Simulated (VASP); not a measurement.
**Geometry relaxation of Cd4TeO3 (part 4 of 4)**

Continued. System: Cd4TeO3 (8 atoms in the cell). Method: Kohn-Sham DFT of a periodic cell, PBE, VASP PAW PBE potentials, recommended, no spin polarisation (VASP 6.6.1); cutoff 520 eV, 7×7×2 k-mesh, Gaussian smearing of 0.15 eV. The structure was built on a prototype by a generator; it need not be a known phase.

Geometry of the input (Å; fractional positions):
```
3.7812  0.0970  0.0083
-1.8066  3.3455  0.0245
0.0282  0.1121  13.0561
Cd 0.3253  0.6696  0.4651
Cd 0.3173  0.6925  0.8812
Cd 0.0185  0.0088  0.6823
Cd 0.0452  0.0166  0.2497
Te 0.0223  0.0630  0.0203
O  0.3239  0.6422  0.2827
O  0.3086  0.6365  0.7134
O  0.0118  0.0150  0.4861
```

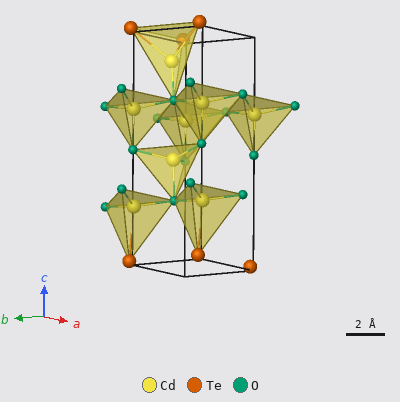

**Figure 1.** The geometry at step 12, counting from 0 (polyhedral view of the cell of the calculation, seen at an oblique angle; polyhedra are completed across the faces of the cell).

## Trajectory as extended XYZ (Å, eV, eV/Å), 24 frames, from step=0 to step=23
```
8
Lattice="3.7812 0.0970 0.0083 -1.8066 3.3455 0.0245 0.0282 0.1121 13.0561" Properties=species:S:1:pos:R:3:forces:R:3 step=0 energy=-26.47973
Cd    0.0336    2.3238    6.0917    0.6526  -0.1325  -0.4937
Cd   -0.0264    2.4462   11.5250    0.2636   0.1950   0.4191
Cd    0.0732    0.1078    8.9088   -0.6250  -0.3389  -1.0950
Cd    0.1479    0.0880    3.2605   -0.5217  -0.2615   0.2591
Te   -0.0291    0.2152    0.2674   -0.2591  -0.2883  -0.3923
O     0.0724    2.2116    3.7094    0.5404   0.3489   0.2007
O     0.0370    2.2394    9.3323    0.5583   0.4258   0.2395
O     0.0311    0.1059    6.3475   -0.6092   0.0515   0.8626
8
Lattice="3.7808 0.0168 0.0101 -1.8790 3.4103 0.0103 0.0336 0.0628 12.8553" Properties=species:S:1:pos:R:3:forces:R:3 step=1 energy=-26.81496
Cd    0.0192    2.3112    5.9660    0.0401   0.0172  -0.2323
Cd   -0.0593    2.4313   11.3587    0.1210   0.1430   0.3871
Cd    0.0464    0.0576    8.7197   -0.1844  -0.1903  -0.8164
Cd    0.1231    0.0609    3.2226   -0.2574  -0.2821   0.2292
Te   -0.0458    0.2028    0.2438   -0.1152  -0.2109  -0.2581
O     0.0531    2.2297    3.6535    0.2287   0.3335   0.0527
O     0.0212    2.2408    9.1918    0.1517   0.2773  -0.0361
O     0.0032    0.0849    6.2907    0.0155  -0.0876   0.6738
8
Lattice="3.7806 -0.0413 0.0114 -1.9315 3.4573 0.0000 0.0375 0.0269 12.7095" Properties=species:S:1:pos:R:3:forces:R:3 step=2 energy=-26.88511
Cd    0.0088    2.3016    5.8750   -0.3357  -0.0355  -0.0186
Cd   -0.0833    2.4203   11.2378   -0.0304   0.0702   0.3389
Cd    0.0271    0.0215    8.5829    0.1245  -0.0316  -0.5357
Cd    0.1053    0.0415    3.1949   -0.0505  -0.2129   0.1555
Te   -0.0577    0.1939    0.2270    0.0141  -0.1076  -0.1049
O     0.0389    2.2426    3.6129    0.0028   0.2314  -0.0962
O     0.0095    2.2415    9.0898   -0.1263   0.1083  -0.1891
O     3.7635    0.0286    6.2604    0.4015  -0.0223   0.4502
8
Lattice="3.7804 -0.0311 0.0173 -1.9221 3.4386 -0.0116 0.0573 -0.0049 12.6836" Properties=species:S:1:pos:R:3:forces:R:3 step=3 energy=-26.93573
Cd    0.0119    2.2747    5.8513   -0.1650   0.0270   0.0673
Cd   -0.0584    2.3882   11.2315    0.0196   0.0032  -0.1120
Cd   -1.8810    3.4336    8.5134    0.0995   0.0007  -0.1219
Cd    0.1023    0.0193    3.1996   -0.0194  -0.0940   0.0306
Te   -0.0587    0.1837    0.2163   -0.0265  -0.0552   0.1205
O     0.0560    2.2410    3.5966   -0.0147   0.1068  -0.0584
O     0.0282    2.2202    9.0576   -0.1141   0.0913   0.0081
O     0.0090    0.0532    6.2695    0.2206  -0.0799   0.0659
8
Lattice="3.7803 -0.0284 0.0189 -1.9197 3.4337 -0.0147 0.0625 -0.0133 12.6768" Properties=species:S:1:pos:R:3:forces:R:3 step=4 energy=-26.93832
Cd    0.0128    2.2676    5.8451   -0.1212   0.0371   0.0870
Cd   -0.0519    2.3797   11.2298    0.0357  -0.0186  -0.2327
Cd   -1.8749    3.4218    8.4952    0.0908   0.0071   0.0197
Cd    0.1016    0.0134    3.2009   -0.0090  -0.0656   0.0016
Te   -0.0589    0.1810    0.2135   -0.0331  -0.0327   0.1833
O     0.0605    2.2406    3.5924   -0.0268   0.0728  -0.0525
O     0.0331    2.2146    9.0491   -0.1118   0.0852   0.0542
O     0.0159    0.0488    6.2748    0.1754  -0.0853  -0.0605
8
Lattice="3.8037 -0.0107 0.0206 -1.9157 3.4154 -0.0224 0.0680 -0.0380 12.7718" Properties=species:S:1:pos:R:3:forces:R:3 step=5 energy=-26.95728
Cd    0.0161    2.2513    5.8883    0.0378   0.0464  -0.0400
Cd   -0.0343    2.3509   11.3005    0.0678  -0.0114  -0.1238
Cd   -1.8617    3.3862    8.5438    0.0027  -0.0182   0.0155
Cd    0.1013    0.0007    3.2273   -0.0389  -0.0457   0.0019
Te   -0.0607    0.1761    0.2234   -0.0789  -0.0346   0.0472
O     0.0724    2.2353    3.6111    0.0161   0.0511   0.0718
O     0.0405    2.1978    9.1140   -0.0215   0.1074   0.0690
O     0.0324    0.0313    6.3253    0.0149  -0.0950  -0.0415
8
Lattice="3.8145 -0.0026 0.0214 -1.9138 3.4069 -0.0259 0.0706 -0.0494 12.8156" Properties=species:S:1:pos:R:3:forces:R:3 step=6 energy=-26.95803
Cd    0.0177    2.2437    5.9081    0.1044   0.0487  -0.0883
Cd   -0.0262    2.3376   11.3330    0.0819  -0.0045  -0.0772
Cd   -1.8557    3.3699    8.5662   -0.0296  -0.0235   0.0226
Cd    0.1012   -0.0052    3.2395   -0.0565  -0.0418  -0.0044
Te   -0.0615    0.1738    0.2279   -0.0922  -0.0418  -0.0259
O     0.0779    2.2329    3.6197    0.0298   0.0385   0.1252
O     0.0439    2.1901    9.1438    0.0136   0.1165   0.0745
O     0.0401    0.0232    6.3486   -0.0513  -0.0922  -0.0265
8
Lattice="3.8107 -0.0054 0.0211 -1.9145 3.4099 -0.0247 0.0697 -0.0455 12.8004" Properties=species:S:1:pos:R:3:forces:R:3 step=7 energy=-26.95833
Cd    0.0171    2.2463    5.9012    0.0771   0.0483  -0.0666
Cd   -0.0290    2.3422   11.3217    0.0795  -0.0069  -0.0969
Cd   -1.8578    3.3755    8.5585   -0.0186  -0.0219   0.0113
Cd    0.1013   -0.0032    3.2353   -0.0500  -0.0455   0.0012
Te   -0.0612    0.1746    0.2264   -0.0867  -0.0393  -0.0016
O     0.0760    2.2337    3.6167    0.0248   0.0445   0.1103
O     0.0427    2.1927    9.1335    0.0035   0.1164   0.0729
O     0.0374    0.0260    6.3405   -0.0294  -0.0956  -0.0307
8
Lattice="3.8130 0.0008 0.0198 -1.9100 3.3746 -0.0308 0.0651 -0.0700 12.8253" Properties=species:S:1:pos:R:3:forces:R:3 step=8 energy=-26.96814
Cd    0.0184    2.2173    5.9062    0.1218   0.0384  -0.0787
Cd   -0.0231    2.2976   11.3286    0.0547   0.0189   0.0320
Cd   -1.8547    3.3222    8.5659   -0.0554  -0.0126   0.0102
Cd    0.0959   -0.0156    3.2429   -0.0437  -0.0314  -0.0481
Te   -0.0676    0.1680    0.2309   -0.0508  -0.0750  -0.0251
O     0.0798    2.2124    3.6241    0.0226   0.0312   0.1001
O     0.0397    2.1650    9.1521    0.0358   0.0927   0.0039
O     0.0405    0.0049    6.3528   -0.0850  -0.0623   0.0057
8
Lattice="3.8145 0.0050 0.0189 -1.9071 3.3509 -0.0348 0.0620 -0.0866 12.8421" Properties=species:S:1:pos:R:3:forces:R:3 step=9 energy=-26.96871
Cd    0.0193    2.1977    5.9095    0.1530   0.0280  -0.0857
Cd   -0.0192    2.2675   11.3332    0.0411   0.0303   0.1137
Cd   -1.8527    3.2862    8.5710   -0.0772  -0.0133  -0.0024
Cd   -1.8148    3.3268    3.2133   -0.0394  -0.0294  -0.0727
Te   -0.0719    0.1636    0.2340   -0.0378  -0.0721  -0.0306
O     0.0823    2.1979    3.6292    0.0191   0.0218   0.0977
O     0.0377    2.1462    9.1647    0.0600   0.0869  -0.0504
O     0.0426   -0.0093    6.3610   -0.1188  -0.0521   0.0303
8
Lattice="3.8141 0.0037 0.0192 -1.9080 3.3583 -0.0336 0.0630 -0.0814 12.8369" Properties=species:S:1:pos:R:3:forces:R:3 step=10 energy=-26.96905
Cd    0.0190    2.2039    5.9084    0.1440   0.0338  -0.0826
Cd   -0.0204    2.2769   11.3317    0.0487   0.0259   0.0815
Cd   -1.8533    3.2975    8.5694   -0.0657  -0.0141   0.0017
Cd   -1.8146    3.3369    3.2129   -0.0428  -0.0316  -0.0633
Te   -0.0706    0.1650    0.2330   -0.0493  -0.0735  -0.0239
O     0.0815    2.2025    3.6276    0.0215   0.0271   0.0958
O     0.0383    2.1521    9.1608    0.0525   0.0922  -0.0318
O     0.0420   -0.0048    6.3584   -0.1088  -0.0598   0.0225
8
Lattice="3.8264 -0.0015 0.0176 -1.9186 3.3478 -0.0376 0.0575 -0.0995 12.8891" Properties=species:S:1:pos:R:3:forces:R:3 step=11 energy=-26.97526
Cd    0.0230    2.1914    5.9224    0.0587   0.0029  -0.0317
Cd   -0.0215    2.2534   11.3734   -0.0066   0.0188   0.0655
Cd   -1.8710    3.2729    8.5984   -0.0332   0.0108  -0.0317
Cd   -1.8319    3.3157    3.2186    0.0100  -0.0133  -0.0498
Te   -0.0786    0.1564    0.2349    0.0099  -0.0654  -0.0568
O     0.0794    2.1946    3.6486   -0.0327   0.0048   0.0339
O     0.0328    2.1435    9.1960    0.0190   0.0578   0.0168
O     0.0352   -0.0233    6.3858   -0.0251  -0.0164   0.0539
8
Lattice="3.8309 -0.0034 0.0170 -1.9226 3.3440 -0.0391 0.0555 -0.1062 12.9083" Properties=species:S:1:pos:R:3:forces:R:3 step=12 energy=-26.97575
Cd    0.0245    2.1868    5.9275    0.0222  -0.0143  -0.0104
Cd   -0.0219    2.2447   11.3887   -0.0242   0.0146   0.0572
Cd   -1.8775    3.2639    8.6091   -0.0200   0.0170  -0.0487
Cd   -1.8383    3.3078    3.2207    0.0278  -0.0008  -0.0411
Te   -0.0815    0.1533    0.2356    0.0304  -0.0640  -0.0695
O     0.0787    2.1917    3.6564   -0.0509  -0.0020   0.0121
O     0.0308    2.1404    9.2090    0.0059   0.0468   0.0353
O     0.0328   -0.0301    6.3958    0.0088   0.0027   0.0652
8
Lattice="3.8370 0.0003 0.0196 -1.9224 3.3388 -0.0399 0.0645 -0.1039 12.9058" Properties=species:S:1:pos:R:3:forces:R:3 step=13 energy=-26.97804
Cd    0.0349    2.1859    5.9242    0.0146  -0.0100   0.0255
Cd   -0.0117    2.2458   11.3907   -0.0048   0.0005  -0.0004
Cd   -1.8736    3.2609    8.6027   -0.0157   0.0267   0.0111
Cd   -1.8352    3.3016    3.2155   -0.0007  -0.0009  -0.0416
Te   -0.0811    0.1464    0.2308    0.0160  -0.0497  -0.0126
O     0.0804    2.1917    3.6595   -0.0231  -0.0010  -0.0268
O     0.0402    2.1467    9.2104    0.0002   0.0339   0.0376
O     0.0368   -0.0312    6.3997    0.0135   0.0004   0.0072
8
Lattice="3.8398 0.0021 0.0209 -1.9223 3.3364 -0.0403 0.0686 -0.1028 12.9047" Properties=species:S:1:pos:R:3:forces:R:3 step=14 energy=-26.97846
Cd    0.0397    2.1854    5.9226    0.0151  -0.0104   0.0416
Cd   -0.0070    2.2464   11.3917    0.0013  -0.0036  -0.0230
Cd    1.9679    3.2616    8.6206   -0.0147   0.0316   0.0352
Cd   -1.8338    3.2988    3.2131   -0.0110  -0.0032  -0.0436
Te   -0.0809    0.1433    0.2286    0.0120  -0.0349   0.0109
O     0.0812    2.1916    3.6609   -0.0121  -0.0046  -0.0447
O     0.0445    2.1495    9.2111   -0.0046   0.0259   0.0396
O     0.0387   -0.0318    6.4015    0.0141  -0.0008  -0.0160
8
Lattice="3.8453 0.0055 0.0233 -1.9222 3.3316 -0.0410 0.0768 -0.1006 12.9024" Properties=species:S:1:pos:R:3:forces:R:3 step=15 energy=-26.97801
Cd    0.0493    2.1845    5.9196    0.0055  -0.0070   0.0773
Cd    0.0024    2.2474   11.3935    0.0164  -0.0200  -0.0738
Cd    1.9771    3.2624    8.6171   -0.0057   0.0346   0.0921
Cd   -1.8309    3.2931    3.2083   -0.0318   0.0003  -0.0427
Te    3.7648    0.1425    0.2476   -0.0074   0.0004   0.0613
O     0.0828    2.1916    3.6637    0.0117  -0.0120  -0.0806
O     0.0531    2.1553    9.2125   -0.0107   0.0070   0.0390
O     0.0424   -0.0328    6.4051    0.0219  -0.0034  -0.0726
8
Lattice="3.8410 0.0028 0.0214 -1.9223 3.3353 -0.0404 0.0705 -0.1023 12.9042" Properties=species:S:1:pos:R:3:forces:R:3 step=16 energy=-26.97851
Cd    0.0419    2.1852    5.9219    0.0172  -0.0107   0.0468
Cd   -0.0049    2.2466   11.3921    0.0021  -0.0060  -0.0269
Cd    1.9700    3.2618    8.6198   -0.0162   0.0341   0.0410
Cd   -1.8331    3.2975    3.2120   -0.0141  -0.0029  -0.0460
Te   -0.0808    0.1419    0.2276    0.0086  -0.0240   0.0239
O     0.0816    2.1916    3.6615   -0.0070  -0.0057  -0.0508
O     0.0465    2.1508    9.2114   -0.0036   0.0194   0.0393
O     0.0396   -0.0320    6.4023    0.0132  -0.0041  -0.0273
8
Lattice="3.8442 0.0061 0.0236 -1.9211 3.3308 -0.0386 0.0779 -0.0908 12.9179" Properties=species:S:1:pos:R:3:forces:R:3 step=17 energy=-26.97963
Cd    0.0507    2.1878    5.9327    0.0107  -0.0009  -0.0057
Cd    0.0038    2.2550   11.4059    0.0183  -0.0107  -0.0071
Cd    1.9768    3.2714    8.6343   -0.0083   0.0288   0.0330
Cd   -1.8309    3.2949    3.2115   -0.0193   0.0019  -0.0260
Te    3.7643    0.1426    0.2512   -0.0151  -0.0055   0.0124
O     0.0834    2.1933    3.6650    0.0076  -0.0099  -0.0157
O     0.0537    2.1622    9.2278   -0.0089   0.0081   0.0121
O     0.0441   -0.0278    6.4095    0.0151  -0.0118  -0.0030
8
Lattice="3.8455 0.0074 0.0246 -1.9206 3.3290 -0.0379 0.0809 -0.0860 12.9236" Properties=species:S:1:pos:R:3:forces:R:3 step=18 energy=-26.97981
Cd    0.0543    2.1889    5.9372    0.0116   0.0045  -0.0227
Cd    0.0074    2.2585   11.4117    0.0245  -0.0112   0.0021
Cd    1.9796    3.2754    8.6403   -0.0086   0.0326   0.0305
Cd   -1.8300    3.2938    3.2113   -0.0188   0.0006  -0.0239
Te    3.7661    0.1417    0.2520   -0.0293  -0.0041   0.0089
O     0.0842    2.1940    3.6664    0.0133  -0.0106  -0.0045
O     0.0567    2.1670    9.2346   -0.0089   0.0062   0.0029
O     0.0460   -0.0260    6.4125    0.0161  -0.0180   0.0068
8
Lattice="3.8481 0.0101 0.0264 -1.9196 3.3253 -0.0364 0.0871 -0.0764 12.9350" Properties=species:S:1:pos:R:3:forces:R:3 step=19 energy=-26.97980
Cd    0.0616    2.1911    5.9462    0.0093   0.0189  -0.0654
Cd    0.0146    2.2654   11.4232    0.0337  -0.0115   0.0229
Cd    1.9852    3.2835    8.6524   -0.0031   0.0366   0.0176
Cd   -1.8281    3.2916    3.2109   -0.0273   0.0047  -0.0098
Te    3.7695    0.1400    0.2538   -0.0391  -0.0149   0.0061
O     0.0857    2.1955    3.6692    0.0235  -0.0128   0.0218
O     0.0628    2.1764    9.2483   -0.0135   0.0046  -0.0227
O     0.0498   -0.0226    6.4184    0.0165  -0.0257   0.0294
8
Lattice="3.8465 0.0085 0.0253 -1.9202 3.3275 -0.0373 0.0834 -0.0821 12.9282" Properties=species:S:1:pos:R:3:forces:R:3 step=20 energy=-26.97987
Cd    0.0573    2.1898    5.9408    0.0140   0.0096  -0.0371
Cd    0.0103    2.2613   11.4164    0.0299  -0.0098   0.0110
Cd    1.9819    3.2787    8.6452   -0.0106   0.0398   0.0284
Cd   -1.8292    3.2929    3.2111   -0.0212   0.0017  -0.0263
Te    3.7674    0.1410    0.2527   -0.0358  -0.0149   0.0081
O     0.0848    2.1946    3.6675    0.0175  -0.0109   0.0075
O     0.0592    2.1708    9.2402   -0.0086   0.0065  -0.0091
O     0.0475   -0.0246    6.4149    0.0148  -0.0221   0.0175
8
Lattice="3.8431 0.0090 0.0255 -1.9180 3.3222 -0.0344 0.0838 -0.0704 12.9268" Properties=species:S:1:pos:R:3:forces:R:3 step=21 energy=-26.98065
Cd    0.0614    2.1920    5.9414    0.0011   0.0062  -0.0387
Cd    0.0134    2.2676   11.4179    0.0169  -0.0137   0.0154
Cd    3.8962   -0.0351    8.6848   -0.0018   0.0333   0.0062
Cd   -1.8293    3.2899    3.2075   -0.0127   0.0060  -0.0090
Te    3.7621    0.1365    0.2533   -0.0135  -0.0098   0.0165
O     0.0848    2.1940    3.6679    0.0085  -0.0118   0.0025
O     0.0592    2.1801    9.2441   -0.0209   0.0044  -0.0169
O     0.0495   -0.0216    6.4158    0.0224  -0.0144   0.0241
8
Lattice="3.8421 0.0092 0.0255 -1.9174 3.3206 -0.0335 0.0839 -0.0669 12.9264" Properties=species:S:1:pos:R:3:forces:R:3 step=22 energy=-26.98071
Cd    0.0626    2.1926    5.9416   -0.0014   0.0039  -0.0390
Cd    0.0143    2.2694   11.4184    0.0135  -0.0140   0.0155
Cd    3.8945   -0.0311    8.6855    0.0021   0.0303  -0.0043
Cd   -1.8293    3.2890    3.2064   -0.0101   0.0046  -0.0036
Te    3.7605    0.1351    0.2534   -0.0083  -0.0047   0.0217
O     0.0849    2.1938    3.6680    0.0059  -0.0124   0.0018
O     0.0592    2.1828    9.2452   -0.0239   0.0024  -0.0200
O     0.0500   -0.0207    6.4161    0.0223  -0.0102   0.0278
8
Lattice="3.8437 0.0096 0.0244 -1.9178 3.3220 -0.0312 0.0802 -0.0599 12.9359" Properties=species:S:1:pos:R:3:forces:R:3 step=23 energy=-26.98140
Cd    0.0638    2.1973    5.9434   -0.0018  -0.0072  -0.0172
Cd    0.0141    2.2753   11.4296    0.0010  -0.0166   0.0033
Cd    0.0481   -0.0293    8.6683   -0.0009   0.0198  -0.0192
Cd   -1.8330    3.2920    3.2062    0.0006   0.0048   0.0088
Te    3.7599    0.1316    0.2545    0.0086  -0.0084   0.0075
O     0.0843    2.1955    3.6710   -0.0051  -0.0058  -0.0081
O     0.0546    2.1923    9.2537   -0.0201   0.0096   0.0071
O     0.0512   -0.0200    6.4240    0.0177   0.0038   0.0177
```

## Key numbers

| quantity | value |
| --- | --- |
| outcome | converged |
| space group (tolerance 0.01 Å) | P1 (1) |
| electrons treated | 72 |
| free energy | −26.9814 eV |
| gap on the k-point mesh | none (metallic) |
| pressure | 0.00 GPa |
| final volume | 165.40 Å³ |
| largest force (length of the vector) at the end | 0.028 eV/Å |
| final cell | a = 3.844 Å, b = 3.836 Å, c = 12.936 Å, α = 90.87°, β = 89.28°, γ = 119.86° |
| wall time | 5.9 min (CPU time 21 min) |
| peak memory | 0.35 GiB |

Hardware used: 4 MPI ranks of Intel Xeon Platinum 8559C (Emerald Rapids). The host was shared with other jobs.

Follow-up:

The output of the VASP run above holds a warning:

```
You have a (more or less) 'small supercell' and for smaller cells
it is recommended to use the reciprocal-space projection scheme!
The real-space optimization is not efficient for small cells and it
is also less accurate ...
Therefore, set LREAL=.FALSE. in the INCAR file.
```

LREAL = Auto evaluates the projectors on a real-space grid. That approximation is meant to save time in large cells, and LREAL = .FALSE. avoids its error.

The run was repeated with this line in the INCAR, and nothing else changed:

```
LREAL = .FALSE.
```

The warning no longer appears.

|  | first run | second run |
| --- | --- | --- |
| energy per atom, σ → 0 (eV) | -3.3722 | -3.3721 |
| relaxed volume per atom (Å³) | 20.68 | 20.67 |
| relaxed length of the first cell vector (Å) | 3.844 | 3.847 |
| relaxed length of the second cell vector (Å) | 3.836 | 3.840 |
| relaxed length of the third cell vector (Å) | 12.936 | 12.918 |

Here the values hardly move, which could only be known by checking.

Both runs used VASP 6.6.1, the later one in a build with local bug fixes. The second took 21 min on one core of an Intel Xeon 6975P-C, on a shared host.

The calculation was started with:

```sh
cat potpaw_PBE.64/Cd/POTCAR potpaw_PBE.64/Te/POTCAR potpaw_PBE.64/O/POTCAR > POTCAR
mpirun -np 4 vasp_std > vasp.out
```
